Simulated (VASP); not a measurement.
**Geometry relaxation, with input and output: TaN (part 3 of 3)**

Continued. System: TaN (2 atoms in the cell). Method: Kohn-Sham DFT of a periodic cell, LDA, VASP PAW LDA potentials, recommended, no spin polarisation (VASP 6.6.1); cutoff 350 eV, 6×6×6 k-mesh, Gaussian smearing of 0.02 eV. The structure derives from a Materials Project entry.

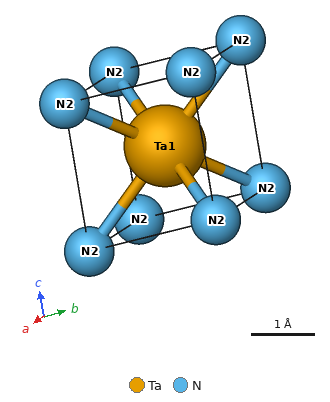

The geometry at step 3, counting from 0 (ball-and-stick view of the cell of the calculation, seen slightly off an axis; atoms are numbered from 1 in the order of the input).

### Parts of OUTCAR, continued
```
  FORCE on cell =-STRESS in cart. coord.  units (eV):
  Direction    XX          YY          ZZ          XY          YZ          ZX
  --------------------------------------------------------------------------------------
  -------------------------------------------------------------------------------------
  Total       -0.0512813     -0.0512813     -0.0512813      0.0000000     -0.0000000     -0.0000000
  in kB       -4.0442425     -4.0442425     -4.0442425      0.0000000     -0.0000000     -0.0000000
  external PRESSURE =      -4.0442425 kB  Pullay stress =       0.0000000 kB

 VOLUME and BASIS-vectors are now :
 -----------------------------------------------------------------------------
  energy-cutoff  :      350.00
  volume of cell :       20.32
      direct lattice vectors                 reciprocal lattice vectors
     0.000000000  2.165713194  2.165713194    -0.230870829  0.230870829  0.230870829
     2.165713194 -0.000000000  2.165713194     0.230870829 -0.230870829  0.230870829
     2.165713194  2.165713194 -0.000000000     0.230870829  0.230870829 -0.230870829

 POSITION                                       TOTAL-FORCE (eV/Angst)
 -----------------------------------------------------------------------------------
      2.16571      2.16571      2.16571        -0.000000     -0.000000     -0.000000
      2.16571      2.16571      4.33143         0.000000      0.000000      0.000000
 -----------------------------------------------------------------------------------
    total drift:                                0.000000     -0.000000      0.000000

  FREE ENERGIE OF THE ION-ELECTRON SYSTEM (eV)
  ---------------------------------------------------
  free  energy   TOTEN  =       -24.1329565390 eV

  energy  without entropy=      -24.1322635423  energy(sigma->0) =      -24.13261004

--------------------------------------- Ionic step        5  -------------------------------------------

 number of electron      15.9999995 magnetization

------------------------ aborting loop because EDIFF is reached ----------------------------------------

  FORCE on cell =-STRESS in cart. coord.  units (eV):
  Direction    XX          YY          ZZ          XY          YZ          ZX
  --------------------------------------------------------------------------------------
  -------------------------------------------------------------------------------------
  Total        0.0185511      0.0185511      0.0185511      0.0000000     -0.0000000      0.0000000
  in kB        1.4648606      1.4648606      1.4648606      0.0000000     -0.0000000      0.0000000
  external PRESSURE =       1.4648606 kB  Pullay stress =       0.0000000 kB

 VOLUME and BASIS-vectors are now :
 -----------------------------------------------------------------------------
  energy-cutoff  :      350.00
  volume of cell :       20.29
      direct lattice vectors                 reciprocal lattice vectors
     0.000000000  2.164800997  2.164800997    -0.230968112  0.230968112  0.230968112
     2.164800997 -0.000000000  2.164800997     0.230968112 -0.230968112  0.230968112
     2.164800997  2.164800997 -0.000000000     0.230968112  0.230968112 -0.230968112

 POSITION                                       TOTAL-FORCE (eV/Angst)
 -----------------------------------------------------------------------------------
      2.16480      2.16480      2.16480         0.000000     -0.000000      0.000000
      0.00000      0.00000     -0.00000        -0.000000      0.000000     -0.000000
 -----------------------------------------------------------------------------------
    total drift:                                0.000000      0.000000      0.000000

  FREE ENERGIE OF THE ION-ELECTRON SYSTEM (eV)
  ---------------------------------------------------
  free  energy   TOTEN  =       -24.1329765788 eV

  energy  without entropy=      -24.1322855959  energy(sigma->0) =      -24.13263109

--------------------------------------- Ionic step        6  -------------------------------------------

 number of electron      15.9999994 magnetization

------------------------ aborting loop because EDIFF is reached ----------------------------------------

  FORCE on cell =-STRESS in cart. coord.  units (eV):
  Direction    XX          YY          ZZ          XY          YZ          ZX
  --------------------------------------------------------------------------------------
  -------------------------------------------------------------------------------------
  Total       -0.0411188     -0.0411188     -0.0411188     -0.0000000     -0.0000000      0.0000000
  in kB       -3.2431669     -3.2431669     -3.2431669     -0.0000000     -0.0000000      0.0000000
  external PRESSURE =      -3.2431669 kB  Pullay stress =       0.0000000 kB

 VOLUME and BASIS-vectors are now :
 -----------------------------------------------------------------------------
  energy-cutoff  :      350.00
  volume of cell :       20.31
      direct lattice vectors                 reciprocal lattice vectors
     0.000000000  2.165627454  2.165627454    -0.230879969  0.230879969  0.230879969
     2.165627454 -0.000000000  2.165627454     0.230879969 -0.230879969  0.230879969
     2.165627454  2.165627454  0.000000000     0.230879969  0.230879969 -0.230879969

 POSITION                                       TOTAL-FORCE (eV/Angst)
 -----------------------------------------------------------------------------------
      2.16563      2.16563      2.16563        -0.000000     -0.000000     -0.000000
      4.33125      2.16563      2.16563         0.000000      0.000000      0.000000
 -----------------------------------------------------------------------------------
    total drift:                                0.000000      0.000000      0.000000

  FREE ENERGIE OF THE ION-ELECTRON SYSTEM (eV)
  ---------------------------------------------------
  free  energy   TOTEN  =       -24.1329621285 eV

  energy  without entropy=      -24.1322695209  energy(sigma->0) =      -24.13261582

--------------------------------------- Ionic step        7  -------------------------------------------

 number of electron      15.9999995 magnetization

 Free energy of the ion-electron system (eV)
  ---------------------------------------------------
  ext. energy  EPLUGINS =         0.00000000
  ---------------------------------------------------
  free energy    TOTEN  =       -24.13297983 eV

  energy without entropy =      -24.13228820  energy(sigma->0) =      -24.13263401

 E-fermi :  10.0367     XC(G=0): -13.9158

 val. band max:        9.9539022704   @ k =   0.0000   0.0000   0.0000
 cond. band min:      10.0451693824   @ k =   0.1667   0.1667   0.0000
 fundamental gap:      0.0912671120
 Fermi energy:        10.0366898896

 k-point     1 :       0.0000    0.0000    0.0000
  band No.  band energies     occupation
      1     -25.5284      2.00000
      2     -25.5284      2.00000
      3     -25.5284      2.00000
      4      -9.0568      2.00000
      5       6.0491      2.00000
      6       6.0491      2.00000
      7       6.0491      2.00000
      8       7.6775      2.00000
      9       7.6775      2.00000
     10       7.6775      2.00000
     11       9.9539      2.00000
     12       9.9539      2.00000

 k-point     2 :       0.1667    0.0000    0.0000
  band No.  band energies     occupation
      1     -25.8066      2.00000
      2     -25.5531      2.00000
      3     -25.5531      2.00000
      4      -8.3423      2.00000
      5       3.6704      2.00000
      6       4.3774      2.00000
      7       4.3774      2.00000
      8       8.5687      2.00000
      9       8.5918      2.00000
     10       8.5918      2.00000
     11      12.2609      0.00000
     12      12.2609      0.00000

 k-point     3 :       0.3333    0.0000    0.0000
  band No.  band energies     occupation
      1     -26.3226      2.00000
      2     -25.6019      2.00000
      3     -25.6019      2.00000
      4      -6.7218      2.00000
      5       0.7029      2.00000
      6       2.6616      2.00000
      7       2.6616      2.00000
      8      10.0558      0.17684
      9      10.5815      0.00000
     10      10.5815      0.00000
     11      15.4201      0.00000
     12      15.8823      0.00000

 k-point     4 :       0.5000    0.0000    0.0000
  band No.  band energies     occupation
      1     -26.5636      2.00000
      2     -25.6260      2.00000
      3     -25.6260      2.00000
      4      -5.6532      2.00000
      5      -0.7748      2.00000
      6       2.0382      2.00000
      7       2.0382      2.00000
      8      11.9718      0.00000
      9      11.9718      0.00000
     10      12.1039      0.00000
     11      14.0478      0.00000
     12      17.9675      0.00000

 k-point     5 :       0.1667    0.1667    0.0000
  band No.  band energies     occupation
      1     -25.7856      2.00000
      2     -25.6153      2.00000
      3     -25.6153      2.00000
      4      -8.2168      2.00000
      5       2.6318      2.00000
      6       5.1217      2.00000
      7       5.1217      2.00000
      8       6.4914      2.00000
      9      10.0452      0.54878
     10      10.0452      0.54876
     11      10.4259      0.00000
     12      11.9430      0.00000

 [... the levels of 10 k-points are left out ...]

 k-point    16 :      -0.3333    0.5000    0.1667
  band No.  band energies     occupation
      1     -26.2762      2.00000
      2     -26.0091      2.00000
      3     -25.8962      2.00000
      4      -7.2165      2.00000
      5       2.8777      2.00000
      6       3.1299      2.00000
      7       3.2138      2.00000
      8       7.8336      2.00000
      9      11.6731      0.00000
     10      13.7549      0.00000
     11      13.8582      0.00000
     12      15.2053      0.00000

------------------------ aborting loop because EDIFF is reached ----------------------------------------

  FORCE on cell =-STRESS in cart. coord.  units (eV):
  Direction    XX          YY          ZZ          XY          YZ          ZX
  --------------------------------------------------------------------------------------
  -------------------------------------------------------------------------------------
  Total       -0.0012850     -0.0012850     -0.0012850      0.0000000      0.0000000      0.0000000
  in kB       -0.1014380     -0.1014380     -0.1014380      0.0000000      0.0000000      0.0000000
  external PRESSURE =      -0.1014380 kB  Pullay stress =       0.0000000 kB

 VOLUME and BASIS-vectors are now :
 -----------------------------------------------------------------------------
  energy-cutoff  :      350.00
  volume of cell :       20.30
      direct lattice vectors                 reciprocal lattice vectors
     0.000000000  2.165035428  2.165035428    -0.230943103  0.230943103  0.230943103
     2.165035428 -0.000000000  2.165035428     0.230943103 -0.230943103  0.230943103
     2.165035428  2.165035428  0.000000000     0.230943103  0.230943103 -0.230943103

 POSITION                                       TOTAL-FORCE (eV/Angst)
 -----------------------------------------------------------------------------------
      2.16504      2.16504      2.16504         0.000000      0.000000      0.000000
      0.00000      0.00000      0.00000        -0.000000     -0.000000     -0.000000
 -----------------------------------------------------------------------------------
    total drift:                                0.000000      0.000000      0.000000

  FREE ENERGIE OF THE ION-ELECTRON SYSTEM (eV)
  ---------------------------------------------------
  free  energy   TOTEN  =       -24.1329798284 eV

  energy  without entropy=      -24.1322882006  energy(sigma->0) =      -24.13263401

 reached required accuracy - stopping structural energy minimisation
```

### CONTCAR
```
TaN
   1.00000000000000
     0.0000000000000000    2.1650354280639337    2.1650354280639337
     2.1650354280639337   -0.0000000000000000    2.1650354280639337
     2.1650354280639337    2.1650354280639337    0.0000000000000000
  Ta              N
     1     1
Direct
     0.5000000000000000    0.5000000000000000    0.5000000000000000
     0.0000000000000000    0.0000000000000000    0.0000000000000000

  0.00000000E+00  0.00000000E+00  0.00000000E+00
  0.00000000E+00  0.00000000E+00  0.00000000E+00
```

### Trajectory as extended XYZ (Å, eV, eV/Å), 7 frames, from step=0 to step=6
```
2
Lattice="0.0000 2.2113 2.2113 2.2113 0.0000 2.2113 2.2113 2.2113 0.0000" Properties=species:S:1:pos:R:3:forces:R:3 step=0 energy=-24.02675
Ta    2.2113    2.2113    2.2113    0.0000   0.0000   0.0000
N     0.0000    0.0000    0.0000    0.0000   0.0000   0.0000
2
Lattice="0.0000 2.0363 2.0363 2.0363 -0.0000 2.0363 2.0363 2.0363 -0.0000" Properties=species:S:1:pos:R:3:forces:R:3 step=1 energy=-23.07822
Ta    2.0363    2.0363    2.0363    0.0000   0.0000   0.0000
N     2.0363    2.0363    4.0726    0.0000   0.0000   0.0000
2
Lattice="0.0000 2.1684 2.1684 2.1684 -0.0000 2.1684 2.1684 2.1684 -0.0000" Properties=species:S:1:pos:R:3:forces:R:3 step=2 energy=-24.13239
Ta    2.1684    2.1684    2.1684    0.0000   0.0000   0.0000
N     0.0000    0.0000    0.0000    0.0000   0.0000   0.0000
2
Lattice="0.0000 2.1657 2.1657 2.1657 -0.0000 2.1657 2.1657 2.1657 -0.0000" Properties=species:S:1:pos:R:3:forces:R:3 step=3 energy=-24.13296
Ta    2.1657    2.1657    2.1657    0.0000   0.0000   0.0000
N     2.1657    2.1657    4.3314    0.0000   0.0000   0.0000
2
Lattice="0.0000 2.1648 2.1648 2.1648 -0.0000 2.1648 2.1648 2.1648 -0.0000" Properties=species:S:1:pos:R:3:forces:R:3 step=4 energy=-24.13298
Ta    2.1648    2.1648    2.1648    0.0000   0.0000   0.0000
N     0.0000    0.0000    0.0000    0.0000   0.0000   0.0000
2
Lattice="0.0000 2.1656 2.1656 2.1656 -0.0000 2.1656 2.1656 2.1656 0.0000" Properties=species:S:1:pos:R:3:forces:R:3 step=5 energy=-24.13296
Ta    2.1656    2.1656    2.1656    0.0000   0.0000   0.0000
N     4.3313    2.1656    2.1656    0.0000   0.0000   0.0000
2
Lattice="0.0000 2.1650 2.1650 2.1650 -0.0000 2.1650 2.1650 2.1650 0.0000" Properties=species:S:1:pos:R:3:forces:R:3 step=6 energy=-24.13298
Ta    2.1650    2.1650    2.1650    0.0000   0.0000   0.0000
N     0.0000    0.0000    0.0000    0.0000   0.0000   0.0000
```

This output came from the following input.

### INCAR
```
SYSTEM = TaN
  PREC = Accurate
  ENCUT = 350
  EDIFF = 1E-7
  ISMEAR = 0
  SIGMA = 0.02
  LREAL = .FALSE.
  LASPH = .TRUE.
  NELM = 100
  ALGO = Normal
  ISIF = 3
  LWAVE = .FALSE.
  LCHARG = .FALSE.
  GGA = CA
  IBRION = 2
  NSW = 80
  EDIFFG = -0.002
```

### KPOINTS
```
Automatic mesh
0
G
  6 6 6
  0 0 0
```

### POSCAR
```
TaN
1.0
    0.0000000000      2.2113230000      2.2113230000
    2.2113230000      0.0000000000      2.2113230000
    2.2113230000      2.2113230000      0.0000000000
Ta N
1 1
Direct
    0.5000000000      0.5000000000      0.5000000000
    0.0000000000      0.0000000000      0.0000000000
```

Run as:
```bash
cat potpaw_LDA.64/Ta_pv/POTCAR potpaw_LDA.64/N/POTCAR > POTCAR
mpirun -np 1 vasp_std > vasp.out
```

### Summary

```tsv
quantity	value
outcome	converged
space group (tolerance 0.01 Å)	Fm-3m (225)
electrons treated	16
free energy	−24.1330 eV
Fermi energy	10.037 eV
gap on the k-point mesh	none (metallic)
pressure	−0.01 GPa
final volume	20.30 Å³
largest force (length of the vector) at the end	under 0.001 eV/Å
final cell	a = 3.062 Å, b = 3.062 Å, c = 3.062 Å, α = 60.00°, β = 60.00°, γ = 60.00°
hardware	1 thread of Intel Xeon @ 2.50GHz (Skylake/Cascade Lake), 64 GiB of memory available, shared host
wall time	14 s
peak memory	0.12 GiB
```

### Notes

Spin–orbit coupling is left out, which matters for Ta. The volume changed by more than 5 % on the plane waves of the start, so the result carries a basis error; a second relaxation from the end is advised.

Refining the calculation:

A setting needs another look in the VASP run above. ENCUT = 350 eV lies below the default cutoff (ENMAX) of the N potential. An incomplete basis shows most in the stress, where it acts as a false pressure (Pulay stress), and so also in a relaxed cell. The usual choice for stresses is about 1.3 times the largest ENMAX.

The run was repeated with this line in the INCAR, all else as before:

```
ENCUT = 520
```

|  | first run | second run |
| --- | --- | --- |
| relaxed volume per atom (Å³) | 10.15 | 10.35 |
| relaxed length of the first cell vector (Å) | 3.062 | 3.082 |

With the change the relaxed volume per atom grows by 0.20 Å³ (2.0 %). As far as this setting goes, the second run's values are the better ones. The other settings and the input cell are as before, and weren't tested.

Both runs used VASP 6.6.1, the later one in a build with local bug fixes that don't change this comparison. The second took 13 s on one core of an Intel Xeon 6975P-C, on a shared host.
